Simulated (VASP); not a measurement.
## Geometry relaxation of Sb (part 4 of 4)

The same run, continued: Sb (slab, 7 atoms in the cell); Kohn-Sham DFT of a periodic cell, PBE, VASP PAW PBE potentials, materialsproject, no spin polarisation (VASP 6.6.1); cutoff 600 eV, 7×7×1 k-mesh, fermi-dirac of 0.05 eV. The structure derives from an entry of the Crystallography Open Database. It belongs to a series of runs on one base structure; here: pseudo_set = materialsproject; the (0 0 1) slab of Sb, cut from the database cell, not relaxed.

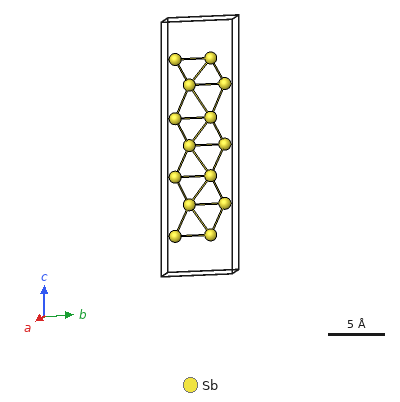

The geometry at step 8, counting from 0 (ball-and-stick view of the 1 × 2 repeat of the cell, with the vacuum cut short, seen slightly off an axis).

Parts of OUTCAR, continued
```
 k-point     3 :       0.2857    0.0000    0.0000
  band No.  band energies     occupation
      1      -7.8847      2.00000
      2      -7.6318      2.00000
      3      -7.3010      2.00000
      4      -6.5031      2.00000
      5      -5.6347      2.00000
      6      -4.9131      2.00000
      7      -4.3504      2.00000
      8      -0.3383      2.00000
      9       0.3587      2.00000
     10       0.8908      2.00000
     11       1.0510      2.00000
     12       1.4352      2.00000
     13       1.7365      2.00000
     14       2.6022      2.00000
     15       2.7718      2.00000
     16       3.5877      1.95871
     17       3.9972      0.02603
     18       4.3523      0.00002
     19       4.8184      0.00000
     20       5.0849      0.00000
     21       5.4193      0.00000

 k-point     4 :       0.4286    0.0000    0.0000
  band No.  band energies     occupation
      1      -6.2826      2.00000
      2      -6.0466      2.00000
      3      -5.7519      2.00000
      4      -5.0698      2.00000
      5      -4.4745      2.00000
      6      -4.1291      2.00000
      7      -4.0245      2.00000
      8      -1.4914      2.00000
      9      -1.3554      2.00000
     10      -1.0011      2.00000
     11      -0.8388      2.00000
     12      -0.1651      2.00000
     13       0.5196      2.00000
     14       1.1827      2.00000
     15       1.4830      2.00000
     16       2.5894      2.00000
     17       3.8114      0.70220
     18       4.0806      0.00496
     19       4.3537      0.00002
     20       4.5920      0.00000
     21       4.6978      0.00000

 k-point     5 :       0.1429    0.1429    0.0000
  band No.  band energies     occupation
      1      -8.2326      2.00000
      2      -7.9784      2.00000
      3      -7.6443      2.00000
      4      -6.8366      2.00000
      5      -5.9493      2.00000
      6      -5.2020      2.00000
      7      -4.6017      2.00000
      8      -0.6363      2.00000
      9       0.3704      2.00000
     10       1.5005      2.00000
     11       2.3727      2.00000
     12       2.5032      2.00000
     13       2.8067      2.00000
     14       3.3460      1.99967
     15       3.4406      1.99778
     16       3.6490      1.86619
     17       3.7230      1.52082
     18       4.0457      0.00994
     19       4.9596      0.00000
     20       5.0676      0.00000
     21       5.5770      0.00000

 k-point     6 :       0.2857    0.1429    0.0000
  band No.  band energies     occupation
      1      -6.8718      2.00000
      2      -6.6256      2.00000
      3      -6.3100      2.00000
      4      -5.5587      2.00000
      5      -4.7864      2.00000
      6      -4.1974      2.00000
      7      -3.8174      2.00000
      8      -0.4111      2.00000
      9      -0.3599      2.00000
     10      -0.1067      2.00000
     11       0.3858      2.00000
     12       0.8669      2.00000
     13       1.0898      2.00000
     14       1.6772      2.00000
     15       1.7194      2.00000
     16       2.1397      2.00000
     17       2.8218      2.00000
     18       2.9683      2.00000
     19       3.3832      1.99930
     20       3.5201      1.98917
     21       4.0457      0.00995

 k-point     7 :       0.4286    0.1429    0.0000
  band No.  band energies     occupation
      1      -5.4999      2.00000
      2      -5.2874      2.00000
      3      -5.0418      2.00000
      4      -4.5227      2.00000
      5      -4.3198      2.00000
      6      -4.1998      2.00000
      7      -4.1554      2.00000
      8      -1.4822      2.00000
      9      -1.3177      2.00000
     10      -1.0018      2.00000
     11      -0.6758      2.00000
     12      -0.4800      2.00000
     13       0.1481      2.00000
     14       0.7965      2.00000
     15       1.8936      2.00000
     16       2.0349      2.00000
     17       2.3916      2.00000
     18       2.4870      2.00000
     19       3.1303      2.00000
     20       3.4467      1.99749
     21       3.9359      0.08600

 k-point     8 :       0.2857    0.2857    0.0000
  band No.  band energies     occupation
      1      -5.3744      2.00000
      2      -5.1602      2.00000
      3      -4.9129      2.00000
      4      -4.3752      2.00000
      5      -4.0489      2.00000
      6      -3.8934      2.00000
      7      -3.8751      2.00000
      8      -0.6663      2.00000
      9      -0.5112      2.00000
     10      -0.4273      2.00000
     11      -0.2632      2.00000
     12      -0.1311      2.00000
     13      -0.0079      2.00000
     14       0.4265      2.00000
     15       0.7955      2.00000
     16       1.1668      2.00000
     17       1.3373      2.00000
     18       1.9713      2.00000
     19       2.0976      2.00000
     20       2.4277      2.00000
     21       2.8193      2.00000

------------------------ aborting loop because EDIFF is reached ----------------------------------------

 vacuum level on the upper side and lower side of the slab       (xc-potential included)        -0.067         0.012

  FORCE on cell =-STRESS in cart. coord.  units (eV):
  Direction    XX          YY          ZZ          XY          YZ          ZX
  --------------------------------------------------------------------------------------
  -------------------------------------------------------------------------------------
  Total        3.4884805      3.4884805     -0.3736038      0.0000000     -0.0000000      0.0000000
  in kB       18.3481638     18.3481638     -1.9650227      0.0000000     -0.0000000      0.0000000
  external PRESSURE =      11.5771016 kB  Pullay stress =       0.0000000 kB

 VOLUME and BASIS-vectors are now :
 -----------------------------------------------------------------------------
  energy-cutoff  :      600.00
  volume of cell :      304.62
      direct lattice vectors                 reciprocal lattice vectors
     3.369000179  0.000000000  0.000000000     0.296823968  0.171371398  0.000000000
    -1.684500090  2.917639741  0.000000000     0.000000000  0.342742795  0.000000000
     0.000000000  0.000000000 30.990000000     0.000000000  0.000000000  0.032268474

 POSITION                                       TOTAL-FORCE (eV/Angst)
 -----------------------------------------------------------------------------------
      1.68450      0.97255      7.50000         0.000000     -0.000000      0.341338
      0.00000      1.94509     10.16500        -0.000000     -0.000000     -0.520926
      1.68450      0.97255     12.83000         0.000000     -0.000000      0.179383
      0.00000      1.94509     15.52384         0.000000      0.000000     -0.009781
      1.68450      0.97255     18.12581         0.000000     -0.000000      0.006309
      0.00000      1.94509     21.01574        -0.000000     -0.000000     -0.004006
      1.68450      0.97255     23.49848         0.000000      0.000000      0.007682
 -----------------------------------------------------------------------------------
    total drift:                               -0.000000      0.000000     -0.000493

  FREE ENERGIE OF THE ION-ELECTRON SYSTEM (eV)
  ---------------------------------------------------
  free  energy   TOTEN  =       -26.6050408600 eV

  energy  without entropy=      -26.5805897628  energy(sigma->0) =      -26.59281531

 reached required accuracy - stopping structural energy minimisation

 vacuum level on the upper side and lower side of the slab         7.710         7.755
```

CONTCAR
```
Sb
   1.00000000000000
     3.3690001795000000    0.0000000000000000    0.0000000000000000
    -1.6845000897000000    2.9176397407999999    0.0000000000000000
     0.0000000000000000    0.0000000000000000   30.9899999999999984
  Sb
     7
Selective dynamics
Direct
     0.6666666667000030    0.3333333333999988    0.2420135528000031   F   F   F
     0.3333333332999970    0.6666666666000012    0.3280090351999974   F   F   F
     0.6666666667000030    0.3333333333999988    0.4140045175999987   F   F   F
     0.3333333332999970    0.6666666666000012    0.5009305857144207   T   T   T
     0.6666666667000030    0.3333333333999988    0.5848921817986124   T   T   T
     0.3333333332999970    0.6666666666000012    0.6781458961459651   T   T   T
     0.6666666667000030    0.3333333333999988    0.7582601512170725   T   T   T

  0.00000000E+00  0.00000000E+00  0.00000000E+00
  0.00000000E+00  0.00000000E+00  0.00000000E+00
  0.00000000E+00  0.00000000E+00  0.00000000E+00
  0.00000000E+00  0.00000000E+00  0.00000000E+00
  0.00000000E+00  0.00000000E+00  0.00000000E+00
  0.00000000E+00  0.00000000E+00  0.00000000E+00
  0.00000000E+00  0.00000000E+00  0.00000000E+00
```

Trajectory as extended XYZ (Å, eV, eV/Å), 16 frames, from step=0 to step=15
```
7
Lattice="3.3690 0.0000 0.0000 -1.6845 2.9176 0.0000 0.0000 0.0000 30.9900" Properties=species:S:1:pos:R:3:forces:R:3 step=0 energy=-26.54627
Sb    1.6845    0.9725    7.5000    0.0000   0.0000   0.3545
Sb    0.0000    1.9451   10.1650    0.0000   0.0000  -0.5513
Sb    1.6845    0.9725   12.8300    0.0000   0.0000   0.1970
Sb    0.0000    1.9451   15.4950    0.0000   0.0000   0.0001
Sb    1.6845    0.9725   18.1600    0.0000   0.0000  -0.1975
Sb    0.0000    1.9451   20.8250    0.0000   0.0000   0.5520
Sb    1.6845    0.9725   23.4900    0.0000   0.0000  -0.3546
7
Lattice="3.3690 0.0000 0.0000 -1.6845 2.9176 0.0000 0.0000 0.0000 30.9900" Properties=species:S:1:pos:R:3:forces:R:3 step=1 energy=-26.56717
Sb    1.6845    0.9725    7.5000    0.0000   0.0000   0.3538
Sb    0.0000    1.9451   10.1650    0.0000   0.0000  -0.5515
Sb    1.6845    0.9725   12.8300    0.0000   0.0000   0.1890
Sb    0.0000    1.9451   15.4950    0.0000   0.0000   0.0121
Sb    1.6845    0.9725   18.1505    0.0000   0.0000  -0.1606
Sb    0.0000    1.9451   20.8516    0.0000   0.0000   0.4599
Sb    1.6845    0.9725   23.4729    0.0000   0.0000  -0.3026
7
Lattice="3.3690 0.0000 0.0000 -1.6845 2.9176 0.0000 0.0000 0.0000 30.9900" Properties=species:S:1:pos:R:3:forces:R:3 step=2 energy=-26.60179
Sb    1.6845    0.9725    7.5000    0.0000   0.0000   0.3461
Sb    0.0000    1.9451   10.1650    0.0000   0.0000  -0.5440
Sb    1.6845    0.9725   12.8300    0.0000   0.0000   0.1636
Sb    0.0000    1.9451   15.4950    0.0000   0.0000   0.0317
Sb    1.6845    0.9725   18.1219    0.0000   0.0000  -0.0683
Sb    0.0000    1.9451   20.9315    0.0000   0.0000   0.0660
Sb    1.6845    0.9725   23.4216    0.0000   0.0000   0.0050
7
Lattice="3.3690 0.0000 0.0000 -1.6845 2.9176 0.0000 0.0000 0.0000 30.9900" Properties=species:S:1:pos:R:3:forces:R:3 step=3 energy=-26.60211
Sb    1.6845    0.9725    7.5000    0.0000   0.0000   0.3448
Sb    0.0000    1.9451   10.1650    0.0000   0.0000  -0.5435
Sb    1.6845    0.9725   12.8300    0.0000   0.0000   0.1608
Sb    0.0000    1.9451   15.4950    0.0000   0.0000   0.0323
Sb    1.6845    0.9725   18.1179    0.0000   0.0000  -0.0571
Sb    0.0000    1.9451   20.9427    0.0000   0.0000  -0.0084
Sb    1.6845    0.9725   23.4144    0.0000   0.0000   0.0711
7
Lattice="3.3690 0.0000 0.0000 -1.6845 2.9176 0.0000 0.0000 0.0000 30.9900" Properties=species:S:1:pos:R:3:forces:R:3 step=4 energy=-26.60217
Sb    1.6845    0.9725    7.5000    0.0000   0.0000   0.3453
Sb    0.0000    1.9451   10.1650    0.0000   0.0000  -0.5437
Sb    1.6845    0.9725   12.8300    0.0000   0.0000   0.1613
Sb    0.0000    1.9451   15.4950    0.0000   0.0000   0.0325
Sb    1.6845    0.9725   18.1190    0.0000   0.0000  -0.0607
Sb    0.0000    1.9451   20.9396    0.0000   0.0000   0.0136
Sb    1.6845    0.9725   23.4164    0.0000   0.0000   0.0516
7
Lattice="3.3690 0.0000 0.0000 -1.6845 2.9176 0.0000 0.0000 0.0000 30.9900" Properties=species:S:1:pos:R:3:forces:R:3 step=5 energy=-26.60270
Sb    1.6845    0.9725    7.5000    0.0000   0.0000   0.3450
Sb    0.0000    1.9451   10.1650    0.0000   0.0000  -0.5413
Sb    1.6845    0.9725   12.8300    0.0000   0.0000   0.1596
Sb    0.0000    1.9451   15.4976    0.0000   0.0000   0.0179
Sb    1.6845    0.9725   18.1139    0.0000   0.0000  -0.0416
Sb    0.0000    1.9451   20.9413    0.0000   0.0000   0.0191
Sb    1.6845    0.9725   23.4201    0.0000   0.0000   0.0413
7
Lattice="3.3690 0.0000 0.0000 -1.6845 2.9176 0.0000 0.0000 0.0000 30.9900" Properties=species:S:1:pos:R:3:forces:R:3 step=6 energy=-26.60331
Sb    1.6845    0.9725    7.5000    0.0000   0.0000   0.3454
Sb    0.0000    1.9451   10.1650    0.0000   0.0000  -0.5351
Sb    1.6845    0.9725   12.8300    0.0000   0.0000   0.1535
Sb    0.0000    1.9451   15.5047    0.0000   0.0000  -0.0237
Sb    1.6845    0.9725   18.1002    0.0000   0.0000   0.0111
Sb    0.0000    1.9451   20.9458    0.0000   0.0000   0.0345
Sb    1.6845    0.9725   23.4303    0.0000   0.0000   0.0143
7
Lattice="3.3690 0.0000 0.0000 -1.6845 2.9176 0.0000 0.0000 0.0000 30.9900" Properties=species:S:1:pos:R:3:forces:R:3 step=7 energy=-26.60354
Sb    1.6845    0.9725    7.5000    0.0000   0.0000   0.3451
Sb    0.0000    1.9451   10.1650    0.0000   0.0000  -0.5362
Sb    1.6845    0.9725   12.8300    0.0000   0.0000   0.1511
Sb    0.0000    1.9451   15.5030    0.0000   0.0000  -0.0153
Sb    1.6845    0.9725   18.0992    0.0000   0.0000   0.0136
Sb    0.0000    1.9451   20.9509    0.0000   0.0000   0.0242
Sb    1.6845    0.9725   23.4338    0.0000   0.0000   0.0175
7
Lattice="3.3690 0.0000 0.0000 -1.6845 2.9176 0.0000 0.0000 0.0000 30.9900" Properties=species:S:1:pos:R:3:forces:R:3 step=8 energy=-26.60376
Sb    1.6845    0.9725    7.5000    0.0000   0.0000   0.3450
Sb    0.0000    1.9451   10.1650    0.0000   0.0000  -0.5377
Sb    1.6845    0.9725   12.8300    0.0000   0.0000   0.1474
Sb    0.0000    1.9451   15.5006    0.0000   0.0000  -0.0052
Sb    1.6845    0.9725   18.0978    0.0000   0.0000   0.0170
Sb    0.0000    1.9451   20.9578    0.0000   0.0000   0.0109
Sb    1.6845    0.9725   23.4386    0.0000   0.0000   0.0226
7
Lattice="3.3690 0.0000 0.0000 -1.6845 2.9176 0.0000 0.0000 0.0000 30.9900" Properties=species:S:1:pos:R:3:forces:R:3 step=9 energy=-26.60392
Sb    1.6845    0.9725    7.5000    0.0000   0.0000   0.3446
Sb    0.0000    1.9451   10.1650    0.0000   0.0000  -0.5406
Sb    1.6845    0.9725   12.8300    0.0000   0.0000   0.1403
Sb    0.0000    1.9451   15.4960    0.0000   0.0000   0.0153
Sb    1.6845    0.9725   18.0950    0.0000   0.0000   0.0237
Sb    0.0000    1.9451   20.9716    0.0000   0.0000  -0.0161
Sb    1.6845    0.9725   23.4482    0.0000   0.0000   0.0329
7
Lattice="3.3690 0.0000 0.0000 -1.6845 2.9176 0.0000 0.0000 0.0000 30.9900" Properties=species:S:1:pos:R:3:forces:R:3 step=10 energy=-26.60411
Sb    1.6845    0.9725    7.5000    0.0000   0.0000   0.3445
Sb    0.0000    1.9451   10.1650    0.0000   0.0000  -0.5406
Sb    1.6845    0.9725   12.8300    0.0000   0.0000   0.1411
Sb    0.0000    1.9451   15.4960    0.0000   0.0000   0.0203
Sb    1.6845    0.9725   18.0967    0.0000   0.0000   0.0218
Sb    0.0000    1.9451   20.9751    0.0000   0.0000  -0.0040
Sb    1.6845    0.9725   23.4558    0.0000   0.0000   0.0169
7
Lattice="3.3690 0.0000 0.0000 -1.6845 2.9176 0.0000 0.0000 0.0000 30.9900" Properties=species:S:1:pos:R:3:forces:R:3 step=11 energy=-26.60426
Sb    1.6845    0.9725    7.5000    0.0000   0.0000   0.3449
Sb    0.0000    1.9451   10.1650    0.0000   0.0000  -0.5410
Sb    1.6845    0.9725   12.8300    0.0000   0.0000   0.1418
Sb    0.0000    1.9451   15.4960    0.0000   0.0000   0.0292
Sb    1.6845    0.9725   18.0998    0.0000   0.0000   0.0182
Sb    0.0000    1.9451   20.9814    0.0000   0.0000   0.0174
Sb    1.6845    0.9725   23.4696    0.0000   0.0000  -0.0105
7
Lattice="3.3690 0.0000 0.0000 -1.6845 2.9176 0.0000 0.0000 0.0000 30.9900" Properties=species:S:1:pos:R:3:forces:R:3 step=12 energy=-26.60450
Sb    1.6845    0.9725    7.5000    0.0000   0.0000   0.3443
Sb    0.0000    1.9451   10.1650    0.0000   0.0000  -0.5378
Sb    1.6845    0.9725   12.8300    0.0000   0.0000   0.1485
Sb    0.0000    1.9451   15.5006    0.0000   0.0000   0.0225
Sb    1.6845    0.9725   18.1041    0.0000   0.0000   0.0163
Sb    0.0000    1.9451   20.9871    0.0000   0.0000   0.0138
Sb    1.6845    0.9725   23.4744    0.0000   0.0000  -0.0075
7
Lattice="3.3690 0.0000 0.0000 -1.6845 2.9176 0.0000 0.0000 0.0000 30.9900" Properties=species:S:1:pos:R:3:forces:R:3 step=13 energy=-26.60496
Sb    1.6845    0.9725    7.5000    0.0000   0.0000   0.3426
Sb    0.0000    1.9451   10.1650    0.0000   0.0000  -0.5278
Sb    1.6845    0.9725   12.8300    0.0000   0.0000   0.1677
Sb    0.0000    1.9451   15.5146    0.0000   0.0000   0.0023
Sb    1.6845    0.9725   18.1172    0.0000   0.0000   0.0101
Sb    0.0000    1.9451   21.0043    0.0000   0.0000   0.0033
Sb    1.6845    0.9725   23.4889    0.0000   0.0000   0.0019
7
Lattice="3.3690 0.0000 0.0000 -1.6845 2.9176 0.0000 0.0000 0.0000 30.9900" Properties=species:S:1:pos:R:3:forces:R:3 step=14 energy=-26.60471
Sb    1.6845    0.9725    7.5000    0.0000   0.0000   0.3393
Sb    0.0000    1.9451   10.1650    0.0000   0.0000  -0.5079
Sb    1.6845    0.9725   12.8300    0.0000   0.0000   0.2011
Sb    0.0000    1.9451   15.5425    0.0000   0.0000  -0.0335
Sb    1.6845    0.9725   18.1433    0.0000   0.0000  -0.0016
Sb    0.0000    1.9451   21.0388    0.0000   0.0000  -0.0182
Sb    1.6845    0.9725   23.5179    0.0000   0.0000   0.0208
7
Lattice="3.3690 0.0000 0.0000 -1.6845 2.9176 0.0000 0.0000 0.0000 30.9900" Properties=species:S:1:pos:R:3:forces:R:3 step=15 energy=-26.60504
Sb    1.6845    0.9725    7.5000    0.0000   0.0000   0.3413
Sb    0.0000    1.9451   10.1650    0.0000   0.0000  -0.5209
Sb    1.6845    0.9725   12.8300    0.0000   0.0000   0.1794
Sb    0.0000    1.9451   15.5238    0.0000   0.0000  -0.0098
Sb    1.6845    0.9725   18.1258    0.0000   0.0000   0.0063
Sb    0.0000    1.9451   21.0157    0.0000   0.0000  -0.0040
Sb    1.6845    0.9725   23.4985    0.0000   0.0000   0.0077
```

The run was set up as follows.

INCAR
```
SYSTEM = Sb
PREC     = Accurate       ! precision mode
ENCUT    = 600            ! plane-wave cutoff, eV
EDIFF    = 1E-6           ! SCF threshold, eV
ISMEAR   = -1             ! smearing method
SIGMA    = 0.05           ! smearing width, eV
LREAL    = .FALSE.        ! projectors in reciprocal space
LASPH    = .TRUE.         ! aspherical terms in the spheres
NELM     = 80             ! most SCF steps
ALGO     = Fast           ! electronic algorithm
ISIF     = 2              ! what is computed and relaxed
LWAVE    = .FALSE.        ! write WAVECAR
LCHARG   = .FALSE.        ! write CHGCAR
LDIPOL   = .TRUE.       
IDIPOL   = 3            
DIPOL    = 0.5 0.5 0.500
GGA      = PE             ! functional
IBRION   = 2              ! ionic algorithm
NSW      = 40             ! ionic steps
EDIFFG   = -0.01          ! ionic threshold
```

KPOINTS
```
Automatic mesh
0
G
  7 7 1
  0 0 0
```

POSCAR
```
Sb
1.0
    3.3690001795      0.0000000000      0.0000000000
   -1.6845000897      2.9176397408      0.0000000000
    0.0000000000      0.0000000000     30.9900000000
Sb
7
Selective dynamics
Direct
    0.6666666667      0.3333333334      0.2420135528  F F F
    0.3333333333      0.6666666666      0.3280090352  F F F
    0.6666666667      0.3333333334      0.4140045176  F F F
    0.3333333333      0.6666666666      0.5000000000  T T T
    0.6666666667      0.3333333334      0.5859954824  T T T
    0.3333333333      0.6666666666      0.6719909648  T T T
    0.6666666667      0.3333333334      0.7579864472  T T T
```

Run as:
```bash
cat potpaw_PBE.64/Sb/POTCAR > POTCAR
mpirun -np 1 vasp_std > vasp.out
```

Key numbers

```tsv
quantity	value
outcome	converged
electrons treated	35
free energy	−26.6050 eV
Fermi energy	3.781 eV
gap on the k-point mesh	none (metallic)
final volume	304.62 Å³
largest force (length of the vector) at the end, held atoms and coordinates included	0.521 eV/Å
hardware	1 thread of Intel Xeon (Sapphire Rapids), 176 GiB of memory available, shared host
wall time	19 min
peak memory	0.52 GiB
```

Refining the calculation:

There is a warning in the output of the VASP run above:

```
Your highest band is occupied at some k-points! Unless you are
performing a calculation for an insulator or semiconductor, without
unoccupied bands, you have included TOO FEW BANDS!! Please increase
the parameter NBANDS in file INCAR to ensure that the highest band
is unoccupied at all k-points. It is always recommended to include
a few unoccupied bands to accelerate the convergence of
molecular-dynamics runs (even for insulators or semiconductors),
since the presence of unoccupied bands improves wavefunction
prediction and helps to suppress 'band-crossings'.
```

With 21 bands the highest one wasn't always empty. A run without an empty band can't tell whether further states should be occupied, and if they should, its results are off.

The run was repeated with this line in the INCAR, all else as before:

```
NBANDS = 30
```

The warning no longer appears.

|  | first run | second run |
| --- | --- | --- |
| energy per atom, σ → 0 (eV) | -3.7990 | -3.8157 |
| pressure (GPa) | 1.16 | 0.66 |

With the change the energy per atom falls by 0.0167 eV and the pressure falls by 0.50 GPa. As far as this setting goes, the second run's values are the better ones. The other settings and the input cell are as before, and weren't tested.

Both runs used VASP 6.6.1, the later one in a build with local bug fixes that don't change this comparison. The second took 15 min on one core of an Intel Xeon 6975P-C, on a shared host.
